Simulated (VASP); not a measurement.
**Ga$_{3}$BiO$_{4}$: geometry relaxation (part 3 of 4)**

Ga$_{3}$BiO$_{4}$ (P1, 8 atoms in the cell); Kohn-Sham DFT of a periodic cell, PBE, VASP PAW PBE potentials, recommended, no spin polarisation (VASP 6.6.1); cutoff 520 eV, 7×7×7 k-mesh, Gaussian smearing of 0.15 eV. The structure was built on a prototype by a generator; it need not be a known phase.

Geometry of the input (Å; fractional positions):
```
-2.1748  2.0742  6.3630
2.1728  -2.2382  6.4180
2.1886  2.2520  -6.4187
Ga 0.2334  0.7487  0.4845
Ga 0.7310  0.2377  0.4787
Ga 0.9992  0.9980  0.0014
Bi 0.5024  0.4883  0.9961
O  0.0898  0.0831  0.5002
O  0.4290  0.9032  0.9986
O  0.5856  0.5781  0.4979
O  0.8936  0.3977  0.9802
```

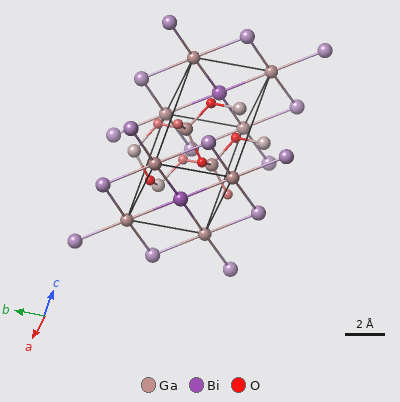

**Figure 1.** The starting structure (ball-and-stick view of the cell of the calculation, set on other vectors, seen at an oblique angle; neighbours outside the cell are drawn fainter). An atom can appear more than once, as a periodic image.

## Parts of OUTCAR, continued
```
 -----------------------------------------------------------------------------------
      2.18098     -0.07304      3.18108        -0.124310      0.051796     -0.110221
      0.02348      2.10491      3.14030        -0.329216     -0.084455     -0.126552
      0.06681     -0.11291     12.74890        -0.118335      0.032864     -0.021377
      2.14955      2.18729     -0.04544         0.054276     -0.049155      0.034542
      1.08064      1.11146     -2.11396         0.058201      0.057011     -0.405599
      3.19184      1.08471      2.11858         0.357390      0.063091     -0.019476
      1.09750      1.04507      4.23873        -0.117036     -0.230334     -0.025180
      1.08309      3.17771      1.99921         0.219028      0.159181      0.673864
 -----------------------------------------------------------------------------------
    total drift:                               -0.014387     -0.006952      0.011616

  FREE ENERGIE OF THE ION-ELECTRON SYSTEM (eV)
  ---------------------------------------------------
  free  energy   TOTEN  =       -42.3280319681 eV

  energy  without entropy=      -42.3063923231  energy(sigma->0) =      -42.31721215

[... ionic steps 4 to 23 ...]

--------------------------------------- Ionic step       24  -------------------------------------------

 number of electron      78.0000041 magnetization

------------------------ aborting loop because EDIFF is reached ----------------------------------------

  FORCE on cell =-STRESS in cart. coord.  units (eV):
  Direction    XX          YY          ZZ          XY          YZ          ZX
  --------------------------------------------------------------------------------------
  -------------------------------------------------------------------------------------
  Total        0.0640039      0.0621013     -0.0055686     -0.0005644     -0.0533794      0.0381636
  in kB        0.8489619      0.8237245     -0.0738633     -0.0074863     -0.7080352      0.5062105
  external PRESSURE =       0.5329410 kB  Pullay stress =       0.0000000 kB

 VOLUME and BASIS-vectors are now :
 -----------------------------------------------------------------------------
  energy-cutoff  :      520.00
  volume of cell :      120.79
      direct lattice vectors                 reciprocal lattice vectors
    -2.152766567  2.144127333  6.384811392    -0.000341379  0.231071385  0.078908928
     2.202093173 -2.188003229  6.416722386     0.229295959  0.000234601  0.077232925
     2.153411594  2.188689017 -6.399887666     0.229558542  0.230762266 -0.000093617

 POSITION                                       TOTAL-FORCE (eV/Angst)
 -----------------------------------------------------------------------------------
      2.16750     -0.02243      3.17847         0.034271     -0.015537      0.004347
     -0.01180      2.14176      3.16074         0.019590     -0.008893      0.016025
      2.16398      2.15131      6.36193        -0.011425     -0.002982     -0.018901
      2.13931      2.17146     -0.02704        -0.029931      0.013643      0.005218
      1.08536      1.11763     -2.15084        -0.025226      0.000839      0.005339
      3.23136      1.08471      2.09930         0.016226     -0.012715     -0.038509
      1.04611      1.03371      4.24891        -0.005387      0.009296      0.019805
      1.12028      3.18524      2.08627         0.001881      0.016349      0.006676
 -----------------------------------------------------------------------------------
    total drift:                               -0.024984      0.008312      0.005221

  FREE ENERGIE OF THE ION-ELECTRON SYSTEM (eV)
  ---------------------------------------------------
  free  energy   TOTEN  =       -42.3878909699 eV

  energy  without entropy=      -42.3668632865  energy(sigma->0) =      -42.37737713

--------------------------------------- Ionic step       25  -------------------------------------------

 number of electron      78.0000041 magnetization

------------------------ aborting loop because EDIFF is reached ----------------------------------------

  FORCE on cell =-STRESS in cart. coord.  units (eV):
  Direction    XX          YY          ZZ          XY          YZ          ZX
  --------------------------------------------------------------------------------------
  -------------------------------------------------------------------------------------
  Total        0.0747495      0.0790060      0.0009187      0.0021789     -0.0570073      0.0673317
  in kB        0.9913605      1.0478119      0.0121841      0.0288980     -0.7560550      0.8929825
  external PRESSURE =       0.6837855 kB  Pullay stress =       0.0000000 kB

 VOLUME and BASIS-vectors are now :
 -----------------------------------------------------------------------------
  energy-cutoff  :      520.00
  volume of cell :      120.81
      direct lattice vectors                 reciprocal lattice vectors
    -2.151349246  2.144258354  6.385117662    -0.000350529  0.231056376  0.078902434
     2.203401276 -2.188319398  6.418021356     0.229293216  0.000243291  0.077174476
     2.151847055  2.188860275 -6.400256761     0.229579943  0.230753804 -0.000139251

 POSITION                                       TOTAL-FORCE (eV/Angst)
 -----------------------------------------------------------------------------------
      2.16814     -0.02253      3.17922         0.025300     -0.008703      0.015541
     -0.01111      2.14207      3.16125         0.010490     -0.017028      0.003441
      2.16451      2.15117      6.36298         0.006877      0.004971     -0.011608
      2.13871      2.17137     -0.02636        -0.013309      0.030501     -0.007826
      1.08430      1.11789     -2.15086        -0.022332     -0.004522      0.004233
      3.23239      1.08488      2.10043         0.005192     -0.019205     -0.037641
      1.04611      1.03371      4.24923         0.003089      0.001944      0.024009
      1.12189      3.18504      2.08677        -0.015307      0.012043      0.009852
 -----------------------------------------------------------------------------------
    total drift:                                0.000121     -0.003754      0.000772

  FREE ENERGIE OF THE ION-ELECTRON SYSTEM (eV)
  ---------------------------------------------------
  free  energy   TOTEN  =       -42.3879131280 eV

  energy  without entropy=      -42.3668901360  energy(sigma->0) =      -42.37740163

--------------------------------------- Ionic step       26  -------------------------------------------

 number of electron      78.0000041 magnetization

 Free energy of the ion-electron system (eV)
  ---------------------------------------------------
  ext. energy  EPLUGINS =         0.00000000
  ---------------------------------------------------
  free energy    TOTEN  =       -42.38814400 eV

  energy without entropy =      -42.36709790  energy(sigma->0) =      -42.37762095

 E-fermi :   5.0717     XC(G=0): -10.5469

 val. band max:        5.0662031388   @ k =  -0.2857   0.4286   0.1429
 cond. band min:       5.0736909725   @ k =  -0.4286   0.2857   0.2857
 fundamental gap:      0.0074878337
 Fermi energy:         5.0716925534

 k-point     1 :       0.0000    0.0000    0.0000
  band No.  band energies     occupation
      1     -18.0479      2.00000
      2     -18.0166      2.00000
      3     -18.0143      2.00000
      4     -17.9325      2.00000
      5     -17.9268      2.00000
      6     -14.4027      2.00000
      7     -13.6865      2.00000
      8     -13.4533      2.00000
      9     -13.4502      2.00000
     10      -9.5476      2.00000
     11      -9.5162      2.00000
     12      -9.5155      2.00000
     13      -9.5107      2.00000
     14      -9.5040      2.00000
     15      -9.3450      2.00000
     16      -9.3442      2.00000
     17      -9.2719      2.00000
     18      -9.2591      2.00000
     19      -9.1468      2.00000
     20      -9.1099      2.00000
     21      -9.0430      2.00000
     22      -8.9034      2.00000
     23      -8.6300      2.00000
     24      -8.6223      2.00000
     25      -6.2089      2.00000
     26      -2.4278      2.00000
     27      -0.1493      2.00000
     28      -0.0148      2.00000
     29       0.5135      2.00000
     30       0.5369      2.00000
     31       0.6205      2.00000
     32       0.7811      2.00000
     33       1.2617      2.00000
     34       1.3125      2.00000
     35       1.3230      2.00000
     36       3.0328      2.00000
     37       3.0421      2.00000
     38       3.6934      2.00000
     39       5.1289      0.58939
     40       5.1643      0.38279
     41       7.1744      0.00000
     42       7.6121      0.00000
     43      10.1660      0.00000
     44      10.2045      0.00000
     45      10.2302      0.00000
     46      10.3188      0.00000

 k-point     2 :       0.1429    0.0000   -0.0000
  band No.  band energies     occupation
      1     -18.0467      2.00000
      2     -18.0176      2.00000
      3     -18.0142      2.00000
      4     -17.9331      2.00000
      5     -17.9246      2.00000
      6     -14.3514      2.00000
      7     -13.6790      2.00000
      8     -13.4888      2.00000
      9     -13.4662      2.00000
     10      -9.5439      2.00000
     11      -9.5174      2.00000
     12      -9.5156      2.00000
     13      -9.5135      2.00000
     14      -9.5031      2.00000
     15      -9.3532      2.00000
     16      -9.3322      2.00000
     17      -9.2588      2.00000
     18      -9.2475      2.00000
     19      -9.1767      2.00000
     20      -9.1163      2.00000
     21      -9.0519      2.00000
     22      -8.8670      2.00000
     23      -8.6828      2.00000
     24      -8.6133      2.00000
     25      -6.1153      2.00000
     26      -2.3265      2.00000
     27      -0.5898      2.00000
     28      -0.1429      2.00000
     29       0.2616      2.00000
     30       0.4682      2.00000
     31       0.6315      2.00000
     32       1.0663      2.00000
     33       1.2566      2.00000
     34       1.2895      2.00000
     35       1.6671      2.00000
     36       2.9096      2.00000
     37       2.9630      2.00000
     38       3.3675      2.00000
     39       5.1962      0.24031
     40       5.5820      0.00000
     41       7.0208      0.00000
     42       8.0268      0.00000
     43       9.8887      0.00000
     44      10.3059      0.00000
     45      10.5812      0.00000
     46      10.8507      0.00000

 k-point     3 :       0.2857    0.0000   -0.0000
  band No.  band energies     occupation
      1     -18.0442      2.00000
      2     -18.0200      2.00000
      3     -18.0139      2.00000
      4     -17.9345      2.00000
      5     -17.9196      2.00000
      6     -14.2094      2.00000
      7     -13.6697      2.00000
      8     -13.5884      2.00000
      9     -13.5015      2.00000
     10      -9.5365      2.00000
     11      -9.5229      2.00000
     12      -9.5188      2.00000
     13      -9.5141      2.00000
     14      -9.5008      2.00000
     15      -9.3620      2.00000
     16      -9.2888      2.00000
     17      -9.2420      2.00000
     18      -9.2239      2.00000
     19      -9.2156      2.00000
     20      -9.1352      2.00000
     21      -9.0771      2.00000
     22      -8.8349      2.00000
     23      -8.7796      2.00000
     24      -8.5932      2.00000
     25      -5.8860      2.00000
     26      -2.0414      2.00000
     27      -1.2269      2.00000
     28      -0.5785      2.00000
     29       0.1796      2.00000
     30       0.3378      2.00000
     31       0.4679      2.00000
     32       1.0684      2.00000
     33       1.1176      2.00000
     34       1.7469      2.00000
     35       1.9565      2.00000
     36       2.5497      2.00000
     37       2.7817      2.00000
     38       3.1643      2.00000
     39       5.5152      0.00003
     40       6.2995      0.00000
     41       7.0534      0.00000
     42       8.5434      0.00000
     43       9.5058      0.00000
     44       9.5503      0.00000
     45      10.2175      0.00000
     46      10.9821      0.00000

 k-point     4 :       0.4286    0.0000   -0.0000
  band No.  band energies     occupation
      1     -18.0422      2.00000
      2     -18.0219      2.00000
      3     -18.0137      2.00000
      4     -17.9355      2.00000
      5     -17.9155      2.00000
      6     -14.0096      2.00000
      7     -13.8004      2.00000
      8     -13.5969      2.00000
      9     -13.5485      2.00000
     10      -9.5315      2.00000
     11      -9.5290      2.00000
     12      -9.5207      2.00000
     13      -9.5137      2.00000
     14      -9.4987      2.00000
     15      -9.3482      2.00000
     16      -9.3059      2.00000
     17      -9.2190      2.00000
     18      -9.1801      2.00000
     19      -9.1651      2.00000
     20      -9.1637      2.00000
     21      -9.1060      2.00000
     22      -9.0080      2.00000
     23      -8.6852      2.00000
     24      -8.6109      2.00000
     25      -5.6778      2.00000
     26      -1.7186      2.00000
     27      -1.5253      2.00000
     28      -1.0848      2.00000
     29       0.0745      2.00000
     30       0.1226      2.00000
     31       0.5339      2.00000
     32       0.8389      2.00000
     33       1.1731      2.00000
     34       1.7708      2.00000
     35       2.2755      2.00000
     36       2.4387      2.00000
     37       2.5539      2.00000
     38       3.0839      2.00000
     39       6.0729      0.00000
     40       7.1216      0.00000
     41       7.2585      0.00000
     42       8.1016      0.00000
     43       8.5927      0.00000
     44       8.9369      0.00000
     45      10.2813      0.00000
     46      10.9031      0.00000

 k-point     5 :       0.0000    0.1429   -0.0000
  band No.  band energies     occupation
      1     -18.0469      2.00000
      2     -18.0165      2.00000
      3     -18.0153      2.00000
      4     -17.9331      2.00000
      5     -17.9247      2.00000
      6     -14.3520      2.00000
      7     -13.6787      2.00000
      8     -13.4919      2.00000
      9     -13.4635      2.00000
     10      -9.5440      2.00000
     11      -9.5167      2.00000
     12      -9.5160      2.00000
     13      -9.5138      2.00000
     14      -9.5031      2.00000
     15      -9.3537      2.00000
     16      -9.3316      2.00000
     17      -9.2589      2.00000
     18      -9.2476      2.00000
     19      -9.1765      2.00000
     20      -9.1164      2.00000
     21      -9.0521      2.00000
     22      -8.8662      2.00000
     23      -8.6901      2.00000
     24      -8.6065      2.00000
     25      -6.1187      2.00000
     26      -2.3250      2.00000
     27      -0.5853      2.00000
     28      -0.1377      2.00000
     29       0.2699      2.00000
     30       0.4706      2.00000
     31       0.6274      2.00000
     32       1.0381      2.00000
     33       1.2542      2.00000
     34       1.3126      2.00000
     35       1.6530      2.00000
     36       2.9081      2.00000
     37       2.9671      2.00000
     38       3.3570      2.00000
     39       5.2344      0.12512
     40       5.5865      0.00000
     41       7.0426      0.00000
     42       8.0109      0.00000
     43       9.9198      0.00000
     44      10.2815      0.00000
     45      10.5778      0.00000
     46      10.8591      0.00000

 [... the levels of 18 k-points are left out ...]

 k-point    24 :      -0.2857    0.4286   -0.0000
  band No.  band energies     occupation
      1     -18.0402      2.00000
      2     -18.0196      2.00000
      3     -18.0187      2.00000
      4     -17.9403      2.00000
      5     -17.9091      2.00000
      6     -13.9221      2.00000
      7     -13.7515      2.00000
      8     -13.6301      2.00000
      9     -13.6146      2.00000
     10      -9.5499      2.00000
     11      -9.5246      2.00000
     12      -9.5200      2.00000
     13      -9.5184      2.00000
     14      -9.4939      2.00000
     15      -9.3343      2.00000
     16      -9.3257      2.00000
     17      -9.2350      2.00000
     18      -9.1862      2.00000
     19      -9.1553      2.00000
     20      -9.1233      2.00000
     21      -9.0556      2.00000
     22      -8.9190      2.00000
     23      -8.6770      2.00000
     24      -8.6688      2.00000
     25      -5.4865      2.00000
     26      -2.4090      2.00000
     27      -1.9576      2.00000
     28      -1.2117      2.00000
     29      -0.3646      2.00000
     30       0.6259      2.00000
     31       1.0559      2.00000
     32       1.2571      2.00000
     33       1.3965      2.00000
     34       1.5405      2.00000
     35       2.0074      2.00000
     36       2.7251      2.00000
     37       2.9473      2.00000
     38       3.1772      2.00000
     39       3.8449      2.00000
     40       4.9511      1.74429
     41       7.9986      0.00000
     42       9.0706      0.00000
     43       9.4495      0.00000
     44      10.3548      0.00000
     45      11.4431      0.00000
     46      12.0870      0.00000

 [... further k-points ...]

------------------------ aborting loop because EDIFF is reached ----------------------------------------

  FORCE on cell =-STRESS in cart. coord.  units (eV):
  Direction    XX          YY          ZZ          XY          YZ          ZX
  --------------------------------------------------------------------------------------
  -------------------------------------------------------------------------------------
  Total       -0.0000694      0.0005352     -0.0651906     -0.0009623     -0.0607814      0.0658780
  in kB       -0.0009197      0.0070940     -0.8640445     -0.0127541     -0.8056050      0.8731561
  external PRESSURE =      -0.2859567 kB  Pullay stress =       0.0000000 kB

 VOLUME and BASIS-vectors are now :
 -----------------------------------------------------------------------------
  energy-cutoff  :      520.00
  volume of cell :      120.88
      direct lattice vectors                 reciprocal lattice vectors
    -2.149400572  2.143669201  6.384443516    -0.000376898  0.230998584  0.078942721
     2.206363269 -2.190373961  6.419906089     0.229214762  0.000262761  0.077079712
     2.149822227  2.190840536 -6.400473519     0.229534730  0.230683606 -0.000179696

 POSITION                                       TOTAL-FORCE (eV/Angst)
 -----------------------------------------------------------------------------------
      2.17058     -0.02345      3.18070         0.020912      0.000804     -0.001069
     -0.00959      2.14179      3.16130         0.005555     -0.009913     -0.002241
      2.16712      2.15056      6.36352         0.003311      0.004423     -0.005649
      2.13847      2.17274     -0.02602        -0.016261      0.018516      0.001267
      1.08272      1.11869     -2.15073        -0.014937     -0.007910      0.000109
      3.23460      1.08439      2.10074         0.009020     -0.018273     -0.020791
      1.04745      1.03321      4.25017         0.002896      0.002638      0.013948
      1.12341      3.18568      2.08704        -0.010495      0.009716      0.014425
 -----------------------------------------------------------------------------------
    total drift:                               -0.007892     -0.004740      0.008234

  FREE ENERGIE OF THE ION-ELECTRON SYSTEM (eV)
  ---------------------------------------------------
  free  energy   TOTEN  =       -42.3881439999 eV

  energy  without entropy=      -42.3670979029  energy(sigma->0) =      -42.37762095

 reached required accuracy - stopping structural energy minimisation
```

## CONTCAR
```
Ga3BiO4
   1.00000000000000
    -2.1494005716650357    2.1436692012852294    6.3844435164072957
     2.2063632687463164   -2.1903739609476567    6.4199060887888457
     2.1498222268383023    2.1908405358347998   -6.4004735190584947
  Ga              Bi              O
     3     1     4
Direct
     0.2448572490828835    0.7426909498649993    0.4922422809565111
     0.7443155142644308    0.2420370062209504    0.4913064195960435
     0.9983137984520536    0.9877995344182023    0.9923854636644128
     0.4990403940338400    0.4887340840780166    0.9920741339678009
     0.0882223557786776    0.0826912268261096    0.5069711627040698
     0.4151113991739439    0.9036270959711994    0.9922258265657091
     0.5737958268248980    0.5679634368736999    0.4780066655498310
     0.9002211623892631    0.4192082357468254    0.9923711869956235

  0.00000000E+00  0.00000000E+00  0.00000000E+00
  0.00000000E+00  0.00000000E+00  0.00000000E+00
  0.00000000E+00  0.00000000E+00  0.00000000E+00
  0.00000000E+00  0.00000000E+00  0.00000000E+00
  0.00000000E+00  0.00000000E+00  0.00000000E+00
  0.00000000E+00  0.00000000E+00  0.00000000E+00
  0.00000000E+00  0.00000000E+00  0.00000000E+00
  0.00000000E+00  0.00000000E+00  0.00000000E+00
```

(Continued in part 4 of 4.)

Time and hardware: the PBE cell relaxation behind this (8 atoms in its input) took 24 min of wall time on 8 MPI ranks of AMD EPYC 9R45 (Zen 5). Command: `mpirun -np 8 vasp_std > vasp.out`. The host was shared, so the time is rough.

A closer look at the VASP input:

There is a warning in the output of the VASP run above:

```
You have a (more or less) 'small supercell' and for smaller cells
it is recommended to use the reciprocal-space projection scheme!
The real-space optimization is not efficient for small cells and it
is also less accurate ...
Therefore, set LREAL=.FALSE. in the INCAR file.
```

LREAL = Auto evaluates the projectors on a real-space grid. That approximation is meant to save time in large cells, and LREAL = .FALSE. avoids its error.

The run was repeated with this line in the INCAR, all else as before:

```
LREAL = .FALSE.
```

The warning no longer appears.

|  | first run | second run |
| --- | --- | --- |
| energy per atom, σ → 0 (eV) | -5.2972 | -5.2972 |
| relaxed volume per atom (Å³) | 15.11 | 15.10 |

Here the values hardly move, which could only be known by checking.

Both runs used VASP 6.6.1, the later one in a build with local bug fixes. The second took 90 min on one core of an Intel Xeon 6975P-C, on a shared host.
